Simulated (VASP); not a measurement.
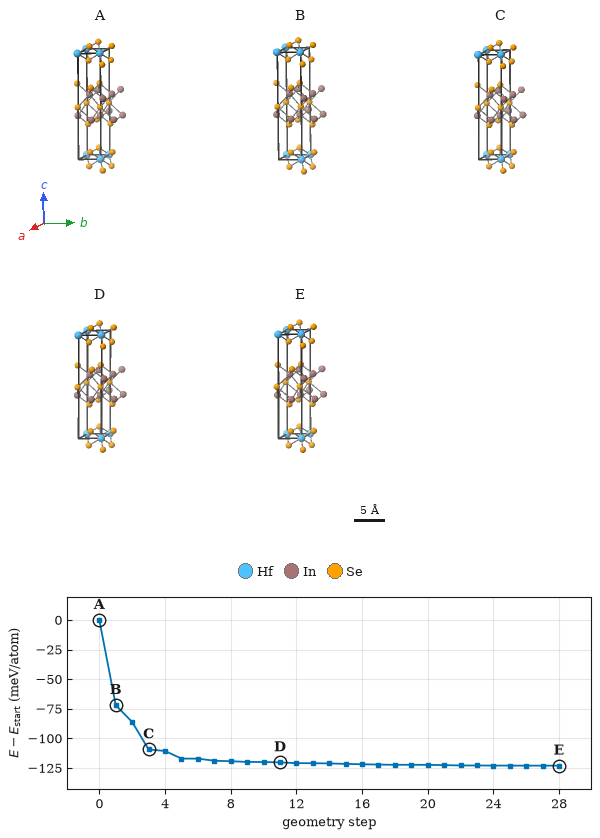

Frames of a relaxation of crystalline HfIn₂Se₅ (a generated structure, set up in P1), marked on the history of the run. A ball-and-stick model of the cell of the calculation, seen slightly off an axis.

The run lets cell and atoms move.

All numbers below come from Kohn-Sham DFT of a periodic cell, PBE, VASP PAW PBE potentials, recommended in VASP.

Input
```
SYSTEM = HfIn2Se5
PREC = Normal
ENCUT = 520
EDIFF = 1E-5
ISMEAR = 0
SIGMA = 0.15
LREAL = Auto
LASPH = .TRUE.
NELM = 80
ALGO = Fast
ISIF = 3
LWAVE = .FALSE.
LCHARG = .FALSE.
GGA = PE
IBRION = 2
NSW = 110
EDIFFG = -0.03
ISYM = 0
KPAR = 4
```

Command:
```bash
cat potpaw_PBE.64/Hf_pv/POTCAR potpaw_PBE.64/In_d/POTCAR potpaw_PBE.64/Se/POTCAR > POTCAR
mpirun -np 4 vasp_std > vasp.out
```

Describe the path.

Answer. Over 28 geometry steps the energy falls by 123 meV per atom. The largest force component goes from 3.1 to 0.024 eV/Å. The pressure goes from 2.69 to −0.01 GPa. A Se atom moves most relative to the cell: 0.23 Å in a general direction near [−1 −3 0]. By element the largest moves are Se 0.23 Å, In 0.12 Å, Hf 0.08 Å. The volume changes by +1.6 %, with a 3.915 → 3.911 Å (−0.1 %), b 3.840 → 3.949 Å (+2.8 %), c 18.469 → 18.123 Å (−1.9 %), α 91.4° → 90.7°, β 89.2° → 89.9°, γ 120.7° → 119.9°. Some distances before and after: In–Se 2.287 → 2.629 Å, Hf–Se 2.524 → 2.738 Å, In–Se 2.816 → 2.643 Å, In–Se 3.199 → 3.368 Å. Bond angles that change, for instance: In–Se–In 86.9° → 96.4°, Se–In–Se 86.9° → 96.4°, Se–In–Se 92.3° → 84.1°. The space group stays P1 (No. 1). From step 0 to 1: In and Se atoms move most (0.21 Å), volume +7.3 %, energy −71.9 meV per atom. From step 1 to 3: In and Se atoms move most (0.05 Å), volume −6.0 %, energy −37.4 meV per atom. From step 3 to 11: a Se atom moves most (0.09 Å), volume −0.8 %, energy −10.9 meV per atom. From step 11 to 28: a Se atom moves most (0.13 Å), volume +1.6 %, energy −2.8 meV per atom.

| step | E − E(0), meV/atom | largest force component, eV/Å | pressure, GPa | volume, Å³/atom |
| --- | --- | --- | --- | --- |
| 0 | 0.00 | 3.1297 | 2.69 | 29.833 |
| 1 | -71.89 | 1.1594 | -3.21 | 32.018 |
| 2 | -86.09 | 1.2121 | -1.69 | 31.217 |
| 3 | -109.30 | 0.4531 | 0.21 | 30.100 |
| 4 | -110.58 | 0.4559 | 0.97 | 29.765 |
| 5 | -117.00 | 0.1911 | 0.06 | 30.093 |
| 6 | -117.07 | 0.2014 | -0.01 | 30.131 |
| 7 | -118.80 | 0.1939 | -0.13 | 30.146 |
| 8 | -119.25 | 0.1820 | -0.17 | 30.157 |
| 9 | -119.82 | 0.1511 | 0.09 | 30.004 |
| 10 | -119.93 | 0.1354 | 0.40 | 29.843 |
| 11 | -120.22 | 0.1452 | 0.44 | 29.855 |
| 12 | -120.86 | 0.1221 | 0.29 | 29.894 |
| 13 | -120.91 | 0.1873 | 0.08 | 29.969 |
| 14 | -121.10 | 0.1381 | 0.19 | 29.933 |
| 15 | -121.49 | 0.1153 | 0.03 | 30.027 |
| 16 | -121.80 | 0.1418 | -0.34 | 30.190 |
| 17 | -122.06 | 0.1185 | -0.15 | 30.172 |
| 18 | -122.27 | 0.0967 | -0.04 | 30.147 |
| 19 | -122.23 | 0.1358 | 0.26 | 30.097 |
| 20 | -122.32 | 0.0954 | 0.11 | 30.128 |
| 21 | -122.52 | 0.0749 | 0.10 | 30.157 |
| 22 | -122.83 | 0.0413 | 0.06 | 30.243 |
| 23 | -122.84 | 0.0422 | 0.05 | 30.260 |
| 24 | -122.91 | 0.0380 | -0.02 | 30.305 |
| 25 | -122.93 | 0.0482 | -0.12 | 30.367 |
| 26 | -122.96 | 0.0354 | -0.08 | 30.350 |
| 27 | -122.96 | 0.0329 | -0.05 | 30.344 |
| 28 | -123.00 | 0.0236 | -0.01 | 30.322 |

Limits of the set-up: layers or molecules are held without a dispersion correction, so any spacing between them is unreliable.

The PBE cell relaxation behind this (8 atoms in its input) took 8.4 min (wall time) on 4 MPI ranks of Intel Xeon 6975P-C (Granite Rapids). The host was shared with other jobs, which can slow a run.

A second look at the settings:

The output of the VASP run above holds a warning:

```
You have a (more or less) 'small supercell' and for smaller cells
it is recommended to use the reciprocal-space projection scheme!
The real-space optimization is not efficient for small cells and it
is also less accurate ...
Therefore, set LREAL=.FALSE. in the INCAR file.
```

LREAL = Auto evaluates the projectors on a real-space grid. That approximation is meant to save time in large cells, and LREAL = .FALSE. avoids its error.

The run was repeated with this line in the INCAR, and nothing else changed:

```
LREAL = .FALSE.
```

The warning no longer appears.

|  | first run | second run |
| --- | --- | --- |
| relaxed volume per atom (Å³) | 30.32 | 30.27 |
| relaxed length of the first cell vector (Å) | 3.911 | 3.912 |
| relaxed length of the second cell vector (Å) | 3.949 | 3.953 |
| relaxed length of the third cell vector (Å) | 18.123 | 18.075 |

Here the values hardly move, which could only be known by checking.

Both runs used VASP 6.6.1, the later one in a build with local bug fixes. The second took 71 min on one core of an Intel Xeon Platinum 8259CL, on a shared host.
